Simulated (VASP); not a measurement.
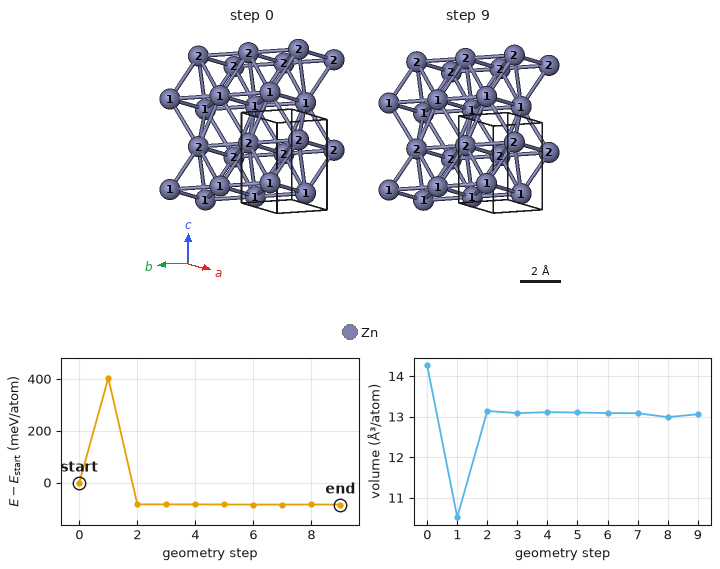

First and last geometry of a relaxation of crystalline Zn (a generated structure, set up in P6_3/mmc), with the history of the run. A ball-and-stick model of the cell of the calculation, repeated 2 × 3 × 2 with one cell outlined, seen from a free direction.

The run lets cell and atoms move.

All numbers below come from Kohn-Sham DFT of a periodic cell, PBE, VASP PAW PBE potentials, recommended (VASP).

The input:
```
PREC = Accurate ; ENCUT = 230
EDIFF = 1E-7 ; ISMEAR = 1
SIGMA = 0.1 ; LREAL = F
LASPH = T ; NELM = 120
ALGO = Normal ; ISIF = 3
LWAVE = F ; LCHARG = F
GGA = PE ; IBRION = 2
NSW = 60 ; EDIFFG = -0.005
```

Command:
```bash
cat potpaw_PBE.64/Zn/POTCAR > POTCAR
mpirun -np 1 vasp_std > vasp.out
```

**Did the run converge, and what did it change?**

It converged. The atoms keep their places relative to the cell (all moves are under 0.005 Å). The volume changes by −8.5 %, with a = b 2.620 → 2.556 Å (−2.4 %), c 4.800 → 4.616 Å (−3.8 %). Some distances before and after: Zn1–Zn2 2.837 → 2.740 Å, Zn1–Zn1 2.620 → 2.556 Å. The space group stays P6_3/mmc (No. 194). The energy falls by 84.5 meV per atom in 9 geometry steps. All forces vanish by symmetry, so only the cell relaxes. The pressure goes from −22.46 to 0.01 GPa. At step 1 the optimiser overshot: the energy rose above the start, and the next steps came back. It ran on 1 thread of Intel(R) Xeon(R) 6975P-C (Granite Rapids), with other jobs on the host.

| step | E − E(0), meV/atom | pressure, GPa | volume, Å³/atom |
| --- | --- | --- | --- |
| 0 | 0.00 | -22.46 | 14.267 |
| 1 | 403.48 | 67.73 | 10.523 |
| 2 | -83.63 | -1.10 | 13.144 |
| 3 | -83.81 | -0.01 | 13.090 |
| 4 | -83.78 | -0.47 | 13.112 |
| 5 | -84.14 | -0.46 | 13.105 |
| 6 | -84.48 | -0.50 | 13.091 |
| 7 | -84.48 | -0.51 | 13.088 |
| 8 | -84.21 | 1.44 | 12.990 |
| 9 | -84.53 | 0.01 | 13.062 |

Run time: the PBE cell relaxation behind this (2 atoms in its input) took 71 s of wall time on one MPI rank of Intel Xeon 6975P-C (Granite Rapids). The machine was shared with other jobs.

Checking the settings:

A setting needs another look in the VASP run above. ENCUT = 230 eV lies below the default cutoff (ENMAX) of the Zn potential. An incomplete basis shows most in the stress, where it acts as a false pressure (Pulay stress), and so also in a relaxed cell. The usual choice for stresses is about 1.3 times the largest ENMAX.

The run was repeated with this line in the INCAR, and nothing else changed:

```
ENCUT = 360
```

|  | first run | second run |
| --- | --- | --- |
| relaxed volume per atom (Å³) | 13.06 | 15.30 |
| relaxed length of the first cell vector (Å) | 2.556 | 2.634 |
| relaxed length of the third cell vector (Å) | 4.616 | 5.093 |

With the change the relaxed volume per atom grows by 2.24 Å³ (17 %). As far as this setting goes, the second run's values are the better ones. But the second run ends far from its input cell, whose plane waves it kept, so it should be relaxed again from there. The other settings and the input cell are as before, and weren't tested.

Both runs used VASP 6.6.1, the later one in a build with local bug fixes that don't change this comparison. The second took 101 s on one core of an Intel Xeon 6975P-C, on a shared host.
